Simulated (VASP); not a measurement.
# Run report: Be₃ZnTe₄, geometry relaxation (part 2 of 4)

Be₃ZnTe₄ (P1, 8 atoms in the cell); Kohn-Sham DFT of a periodic cell, PBE, VASP PAW PBE potentials, recommended, no spin polarisation (VASP 6.6.1); cutoff 520 eV, 4×4×4 k-mesh, Gaussian smearing of 0.05 eV. The structure was built on a prototype by a generator; it need not be a known phase.

Geometry of the input (Å; fractional positions):
```
-2.8032  2.9162  5.8423
2.8766  -2.9381  5.8901
2.7690  2.9039  -5.8533
Be 0.4970  0.4870  0.9840
Be 0.7398  0.2244  0.4896
Be 0.2493  0.7386  0.4853
Zn 0.9992  0.0040  0.0184
Te 0.1217  0.1227  0.4987
Te 0.6177  0.5889  0.4767
Te 0.8552  0.3672  1.0000
Te 0.4173  0.8355  0.9647
```

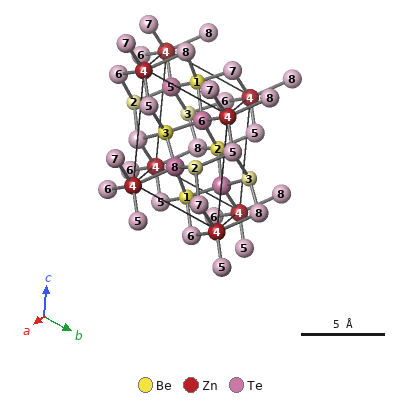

Figure 1. The structure as given in the input (ball-and-stick view of the cell of the calculation, set on other vectors, seen slightly off an axis; neighbours outside the cell are drawn fainter; atoms are numbered from 1 in the order of the input).

**OSZICAR, continued**
```
RMM:   6    -0.279639554383E+02    0.60658E-05   -0.66003E-05  1595   0.540E-02
  14 F= -.27963955E+02 E0= -.27963955E+02  d E =-.204336E-02
       N       E                     dE             d eps       ncg     rms          rms(c)
DAV:   1    -0.279640629173E+02   -0.10141E-03   -0.77065E-03  2512   0.624E-01    0.638E-02
RMM:   2    -0.279640025506E+02    0.60367E-04   -0.41716E-04  1872   0.168E-01    0.241E-02
RMM:   3    -0.279639943069E+02    0.82437E-05   -0.50766E-05  1573   0.439E-02
  15 F= -.27963994E+02 E0= -.27963994E+02  d E =-.208223E-02
       N       E                     dE             d eps       ncg     rms          rms(c)
DAV:   1    -0.279642061928E+02   -0.20364E-03   -0.30230E-02  2008   0.117E+00    0.127E-01
RMM:   2    -0.279639678803E+02    0.23831E-03   -0.14489E-03  1872   0.316E-01    0.538E-02
RMM:   3    -0.279639265421E+02    0.41338E-04   -0.18377E-04  1874   0.839E-02    0.264E-02
RMM:   4    -0.279639150691E+02    0.11473E-04   -0.73875E-05  1801   0.508E-02    0.174E-02
RMM:   5    -0.279639132371E+02    0.18319E-05   -0.14439E-05  1109   0.352E-02
  16 F= -.27963913E+02 E0= -.27963913E+02  d E =-.200116E-02
       N       E                     dE             d eps       ncg     rms          rms(c)
DAV:   1    -0.279641233171E+02   -0.20825E-03   -0.15368E-02  1994   0.858E-01    0.943E-02
RMM:   2    -0.279640049657E+02    0.11835E-03   -0.77903E-04  1872   0.230E-01    0.388E-02
RMM:   3    -0.279639889130E+02    0.16053E-04   -0.91300E-05  1873   0.606E-02    0.178E-02
RMM:   4    -0.279639863907E+02    0.25223E-05   -0.37103E-05  1373   0.361E-02
  17 F= -.27963986E+02 E0= -.27963986E+02  d E =-.207432E-02
       N       E                     dE             d eps       ncg     rms          rms(c)
DAV:   1    -0.279648067376E+02   -0.81782E-03   -0.49766E-02  2014   0.146E+00    0.199E-01
RMM:   2    -0.279644788006E+02    0.32794E-03   -0.31048E-03  1872   0.448E-01    0.768E-02
RMM:   3    -0.279643890112E+02    0.89789E-04   -0.40309E-04  1873   0.131E-01    0.378E-02
RMM:   4    -0.279643664969E+02    0.22514E-04   -0.14969E-04  1897   0.751E-02    0.240E-02
RMM:   5    -0.279643636529E+02    0.28439E-05   -0.31253E-05  1360   0.486E-02
  18 F= -.27964364E+02 E0= -.27964364E+02  d E =-.377262E-03
```

**Parts of OUTCAR**
```
PREC = Normal
   ENCUT = 520
   EDIFF = 1E-5
   ISMEAR = 0
   LREAL = Auto
   LASPH = T
   NELM = 80
   ISIF = 3
   GGA = PE
   IBRION = 2
   NSW = 110
   EDIFFG = -0.03
   ISYM = 0

 ion  position               nearest neighbor table
   1  0.497  0.487  0.984-   7 2.34   8 2.45   5 2.47   6 2.54
   2  0.740  0.224  0.490-   8 2.40   6 2.50   5 2.52   7 2.53
   3  0.249  0.739  0.485-   8 2.33   6 2.48   5 2.54   7 2.57
   4  0.999  0.004  0.018-   5 2.38   7 2.51   6 2.65   8 2.97
   5  0.122  0.123  0.499-   4 2.38   1 2.47   2 2.52   3 2.54
   6  0.618  0.589  0.477-   3 2.48   2 2.50   1 2.54   4 2.65   8 3.68
   7  0.855  0.367  1.000-   1 2.34   4 2.51   2 2.53   3 2.57
   8  0.417  0.835  0.965-   3 2.33   2 2.40   1 2.45   4 2.97   6 3.68

IMPORTANT INFORMATION: All symmetrisations will be switched off!
NOSYMM: (Re-)initialisation of all symmetry stuff for point group C_1.

----------------------------------------------------------------------------------------

                                     Primitive cell

  volume of cell :     192.7336

  direct lattice vectors                    reciprocal lattice vectors
    -2.803211070  2.916154480  5.842272190     0.000483890  0.171984597  0.085552808
     2.876601240 -2.938072580  5.890061100     0.176587244  0.001196227  0.084132152
     2.769021330  2.903882850 -5.853262230     0.178180412  0.172865428 -0.000791642

  length of vectors
     7.105919617  7.183308774  7.096526859     0.192089090  0.195608550  0.248256605

  position of ions in fractional coordinates (direct lattice)
     0.497023710  0.486978280  0.984039960
     0.739825150  0.224393120  0.489586440
     0.249349990  0.738641540  0.485335400
     0.999247830  0.004048430  0.018401470
     0.121703370  0.122740960  0.498677350
     0.617692140  0.588943550  0.476652980
     0.855191440  0.367209790  0.999997980
     0.417287570  0.835471230  0.964747970

  ion indices of the primitive-cell ions
   primitive index   ion index
                 1           1
                 2           2
                 3           3
                 4           4
                 5           5
                 6           6
                 7           7
                 8           8

----------------------------------------------------------------------------------------

 KPOINTS: Automatic mesh

Automatic generation of k-mesh.
 Grid dimensions read from file:
 generate k-points for:    4    4    4

 Generating k-lattice:

  Cartesian coordinates                     Fractional coordinates (reciprocal lattice)
     0.000120972  0.042996149  0.021388202     0.250000000  0.000000000 -0.000000000
     0.044146811  0.000299057  0.021033038     0.000000000  0.250000000  0.000000000
     0.044545103  0.043216357 -0.000197911     0.000000000 -0.000000000  0.250000000

  Length of vectors
     0.048022273  0.048902137  0.062064151

  Shift w.r.t. Gamma in fractional coordinates (k-lattice)
     0.000000000  0.000000000  0.000000000

 Subroutine IBZKPT returns following result:
 ===========================================

 Found     36 irreducible k-points:

 Following reciprocal coordinates:
            Coordinates               Weight
  0.000000  0.000000  0.000000      1.000000
  0.250000 -0.000000  0.000000      2.000000
  0.500000 -0.000000  0.000000      1.000000
 -0.000000  0.250000  0.000000      2.000000
  0.250000  0.250000  0.000000      2.000000
  0.500000  0.250000  0.000000      2.000000
 -0.250000  0.250000  0.000000      2.000000
 -0.000000  0.500000  0.000000      1.000000
  0.250000  0.500000  0.000000      2.000000
  0.500000  0.500000  0.000000      1.000000
 -0.000000  0.000000  0.250000      2.000000
  0.250000 -0.000000  0.250000      2.000000
  0.500000  0.000000  0.250000      2.000000
 -0.250000  0.000000  0.250000      2.000000
 -0.000000  0.250000  0.250000      2.000000
  0.250000  0.250000  0.250000      2.000000
  0.500000  0.250000  0.250000      2.000000
 -0.250000  0.250000  0.250000      2.000000
  0.000000  0.500000  0.250000      2.000000
  0.250000  0.500000  0.250000      2.000000
  0.500000  0.500000  0.250000      2.000000
 -0.250000  0.500000  0.250000      2.000000
 -0.000000 -0.250000  0.250000      2.000000
  0.250000 -0.250000  0.250000      2.000000
 [... further k-points ...]
   k-points           NKPTS =     36   k-points in BZ     NKDIM =     36   number of bands    NBANDS=     26
   number of dos      NEDOS =    301   number of ions     NIONS =      8
   total plane-waves  NPLWV =  64000
   dimension x,y,z NGX =    40 NGY =   40 NGZ =   40
   dimension x,y,z NGXF=    80 NGYF=   80 NGZF=   80
   ions per type =               3   1   4
   NGX,Y,Z   is equivalent  to a cutoff of   9.36,  9.26,  9.37 a.u.
   NGXF,Y,Z  is equivalent  to a cutoff of  18.72, 18.51, 18.74 a.u.
 SYSTEM =  unknown system
   PREC   = normal    normal or accurate (medium, high low for compatibility)
   ISTART =      0    job   : 0-new  1-cont  2-samecut
   ICHARG =      2    charge: 1-file 2-atom 10-const
   ISPIN  =      1    spin polarized calculation?
   LNONCOLLINEAR =      F non collinear calculations
   LSORBIT =      F    spin-orbit coupling
   LASPH  =      T    aspherical Exc in radial PAW
   ENCUT  =  520.0 eV  38.22 Ry    6.18 a.u.  13.21 13.36 13.19*2*pi/ulx,y,z
   NELM   =     80;   NELMIN=  2; NELMDL= -5     # of ELM steps
   EDIFF  = 0.1E-04   stopping-criterion for ELM
   LREAL  =      T    real-space projection
   EDIFFG = -.3E-01   stopping-criterion for IOM
   NSW    =    110    number of steps for IOM
   IBRION =      2    ionic relax: 0-MD 1-quasi-New 2-CG
   NFREE  =      1    steps in history (QN), initial steepest desc. (CG)
   ISIF   =      3    stress and relaxation
   ISYM   =      0    0-nonsym 1-usesym 2-fastsym
   POTIM  = 0.5000    time-step for ionic-motion
   TEBEG  =    0.0;   TEEND  =   0.0 temperature during run
   PSTRESS=    0.0 pullay stress
   NELECT =      42.0000    total number of electrons
   NUPDOWN=      -1.0000    fix difference up-down
   EMIN   =  10.00;   EMAX   =-10.00  energy-range for DOS
   EFERMI =   0.00;   METHOD = LEGACY
   ISMEAR =     0;   SIGMA  =   0.05  broadening in eV -4-tet -1-fermi 0-gaus
   EFERMI_NEDOS =   21; number of points for ismear=-14 and -15
   IALGO  =     68    algorithm
   IMIX   =      4    mixing-type and parameters
     AMIX     =   0.40;   BMIX     =  1.00
     AMIX_MAG =   1.60;   BMIX_MAG =  1.00
  volume/ion in A,a.u.               =      24.09       162.58
  Fermi-wavevector in a.u.,A,eV,Ry     =   0.985157  1.861677 13.204922  0.970534
  Thomas-Fermi vector in A             =   2.116443
   LORBIT       =      0    0 simple, 1 ext, 2 COOP (PROOUT), +10 PAW based schemes
   GGA     = PE    functional components
   LHFCALC =     F    Hartree Fock is set to
   AEXX    =    0.0000 exact exchange contribution
   IVDW    =     0    specifies the selected vdW correction
   LEPSILON=     F    determine dielectric tensor
   LRPA    =     F    only Hartree local field effects (RPA)
 conjugate gradient relaxation of ions
 non-spin polarized calculation
 RMM-DIIS sequential band-by-band and
 Gauss-broadening in eV      SIGMA  =   0.05
  energy-cutoff  :      520.00
  volume of cell :      192.73
 maximum number of plane-waves:      5206
   NGX = 27   NGY = 27   NGZ = 27

--------------------------------------- Ionic step        1  -------------------------------------------

 number of electron      41.9999995 magnetization

 Free energy of the ion-electron system (eV)
  ---------------------------------------------------
  ext. energy  EPLUGINS =         0.00000000
  ---------------------------------------------------
  free energy    TOTEN  =       -27.16563683 eV

  energy without entropy =      -27.16563683  energy(sigma->0) =      -27.16563683

 E-fermi :   4.8945     XC(G=0):  -8.9921

 val. band max:        4.6839866708   @ k =   0.0000   0.0000   0.0000
 cond. band min:       6.3392411891   @ k =   0.5000   0.5000   0.5000
 fundamental gap:      1.6552545183
 Fermi energy:         4.8944704153

 k-point     1 :       0.0000    0.0000    0.0000
  band No.  band energies     occupation
      1      -7.7217      2.00000
      2      -6.2549      2.00000
      3      -6.0556      2.00000
      4      -5.8739      2.00000
      5      -2.5342      2.00000
      6      -2.5122      2.00000
      7      -2.4855      2.00000
      8      -2.4247      2.00000
      9      -2.4177      2.00000
     10      -0.6096      2.00000
     11      -0.3110      2.00000
     12      -0.1364      2.00000
     13       0.9294      2.00000
     14       1.1043      2.00000
     15       1.3054      2.00000
     16       1.4418      2.00000
     17       2.1237      2.00000
     18       2.2168      2.00000
     19       4.2486      2.00000
     20       4.4496      2.00000
     21       4.6840      2.00000
     22       6.5934      0.00000
     23       6.9037      0.00000
     24       7.3916      0.00000
     25       7.9978      0.00000
     26       8.1651      0.00000

 k-point     2 :       0.2500   -0.0000    0.0000
  band No.  band energies     occupation
      1      -7.5073      2.00000
      2      -6.3809      2.00000
      3      -6.2413      2.00000
      4      -5.9280      2.00000
      5      -2.5389      2.00000
      6      -2.5255      2.00000
      7      -2.4932      2.00000
      8      -2.4444      2.00000
      9      -2.4201      2.00000
     10      -0.5252      2.00000
     11      -0.2229      2.00000
     12       0.0219      2.00000
     13       0.7333      2.00000
     14       1.3019      2.00000
     15       1.6677      2.00000
     16       1.8369      2.00000
     17       2.1969      2.00000
     18       2.3459      2.00000
     19       3.0525      2.00000
     20       3.8813      2.00000
     21       4.0183      2.00000
     22       7.1303      0.00000
     23       7.6066      0.00000
     24       7.8360      0.00000
     25       8.0875      0.00000
     26       8.2822      0.00000

 k-point     3 :       0.5000   -0.0000    0.0000
  band No.  band energies     occupation
      1      -7.0220      2.00000
      2      -6.8562      2.00000
      3      -6.3675      2.00000
      4      -5.9713      2.00000
      5      -2.5599      2.00000
      6      -2.5301      2.00000
      7      -2.5004      2.00000
      8      -2.4459      2.00000
      9      -2.4300      2.00000
     10      -0.4855      2.00000
     11       0.0081      2.00000
     12       0.5946      2.00000
     13       0.9564      2.00000
     14       1.1637      2.00000
     15       1.2409      2.00000
     16       2.0682      2.00000
     17       2.1675      2.00000
     18       2.4177      2.00000
     19       2.9568      2.00000
     20       3.2050      2.00000
     21       3.3520      2.00000
     22       7.7087      0.00000
     23       7.8860      0.00000
     24       8.0057      0.00000
     25       8.3709      0.00000
     26       8.4602      0.00000

 k-point     4 :      -0.0000    0.2500    0.0000
  band No.  band energies     occupation
      1      -7.5058      2.00000
      2      -6.4192      2.00000
      3      -6.1302      2.00000
      4      -5.9827      2.00000
      5      -2.5480      2.00000
      6      -2.5257      2.00000
      7      -2.4841      2.00000
      8      -2.4353      2.00000
      9      -2.4187      2.00000
     10      -0.5130      2.00000
     11      -0.2698      2.00000
     12       0.0220      2.00000
     13       0.7196      2.00000
     14       1.1156      2.00000
     15       1.6061      2.00000
     16       1.7786      2.00000
     17       2.3174      2.00000
     18       2.5367      2.00000
     19       2.8873      2.00000
     20       3.6500      2.00000
     21       4.2914      2.00000
     22       7.3667      0.00000
     23       7.5161      0.00000
     24       7.8177      0.00000
     25       8.0351      0.00000
     26       8.2343      0.00000

 k-point     5 :       0.2500    0.2500    0.0000
  band No.  band energies     occupation
      1      -7.2348      2.00000
      2      -6.5395      2.00000
      3      -6.3250      2.00000
      4      -6.0557      2.00000
      5      -2.5595      2.00000
      6      -2.5482      2.00000
      7      -2.4891      2.00000
      8      -2.4408      2.00000
      9      -2.4166      2.00000
     10      -0.5492      2.00000
     11      -0.3365      2.00000
     12      -0.0237      2.00000
     13       1.1320      2.00000
     14       1.3954      2.00000
     15       1.5072      2.00000
     16       1.7538      2.00000
     17       2.3875      2.00000
     18       2.5894      2.00000
     19       2.8210      2.00000
     20       3.6660      2.00000
     21       4.2272      2.00000
     22       6.8884      0.00000
     23       7.2807      0.00000
     24       7.4595      0.00000
     25       7.6758      0.00000
     26       8.6638      0.00000

 [... the levels of 18 k-points are left out ...]

 k-point    24 :       0.2500   -0.2500    0.2500
  band No.  band energies     occupation
      1      -7.0751      2.00000
      2      -6.6416      2.00000
      3      -6.5866      2.00000
      4      -5.9152      2.00000
      5      -2.5920      2.00000
      6      -2.5376      2.00000
      7      -2.4890      2.00000
      8      -2.4373      2.00000
      9      -2.4201      2.00000
     10      -0.3590      2.00000
     11       0.0717      2.00000
     12       0.4035      2.00000
     13       0.9226      2.00000
     14       1.2604      2.00000
     15       1.4873      2.00000
     16       1.6424      2.00000
     17       1.8624      2.00000
     18       2.6976      2.00000
     19       3.0133      2.00000
     20       3.1700      2.00000
     21       3.5819      2.00000
     22       7.0378      0.00000
     23       7.6376      0.00000
     24       7.8500      0.00000
     25       8.4491      0.00000
     26       9.3378      0.00000

 [... further k-points ...]

------------------------ aborting loop because EDIFF is reached ----------------------------------------

  FORCE on cell =-STRESS in cart. coord.  units (eV):
  Direction    XX          YY          ZZ          XY          YZ          ZX
  --------------------------------------------------------------------------------------
  -------------------------------------------------------------------------------------
  Total        3.3873291      2.3450352      1.1142193      1.5971855     -1.9362413     -1.4842287
  in kB       28.1585704     19.4940719      9.2624075     13.2772633    -16.0958043    -12.3382634
  external PRESSURE =      18.9716833 kB  Pullay stress =       0.0000000 kB

 VOLUME and BASIS-vectors are now :
 -----------------------------------------------------------------------------
  energy-cutoff  :      520.00
  volume of cell :      192.73
      direct lattice vectors                 reciprocal lattice vectors
    -2.803211070  2.916154480  5.842272190     0.000483890  0.171984597  0.085552808
     2.876601240 -2.938072580  5.890061100     0.176587244  0.001196227  0.084132152
     2.769021330  2.903882850 -5.853262230     0.178180412  0.172865428 -0.000791642

 POSITION                                       TOTAL-FORCE (eV/Angst)
```

(Continued in part 3 of 4.)

Timing: the PBE cell relaxation behind this (8 atoms in its input) needed 4.4 min of wall time on 2 MPI ranks of Intel Xeon 6975P-C (Granite Rapids). Command: `mpirun -np 2 vasp_std > vasp.out`. The host was shared, so the time is rough.

Refining the calculation:

There is a warning in the output of the VASP run above:

```
You have a (more or less) 'small supercell' and for smaller cells
it is recommended to use the reciprocal-space projection scheme!
The real-space optimization is not efficient for small cells and it
is also less accurate ...
Therefore, set LREAL=.FALSE. in the INCAR file.
```

LREAL = Auto evaluates the projectors on a real-space grid. That approximation is meant to save time in large cells, and LREAL = .FALSE. avoids its error.

So the calculation was run again with this line in the INCAR, all else as before:

```
LREAL = .FALSE.
```

The warning no longer appears.

|  | first run | second run |
| --- | --- | --- |
| energy per atom, σ → 0 (eV) | -3.4955 | -3.4950 |

Here the values hardly move, which could only be known by checking.

Both runs used VASP 6.6.1, the later one in a build with local bug fixes. The second took 9.5 min on one core of an Intel Xeon 6975P-C, on a shared host.
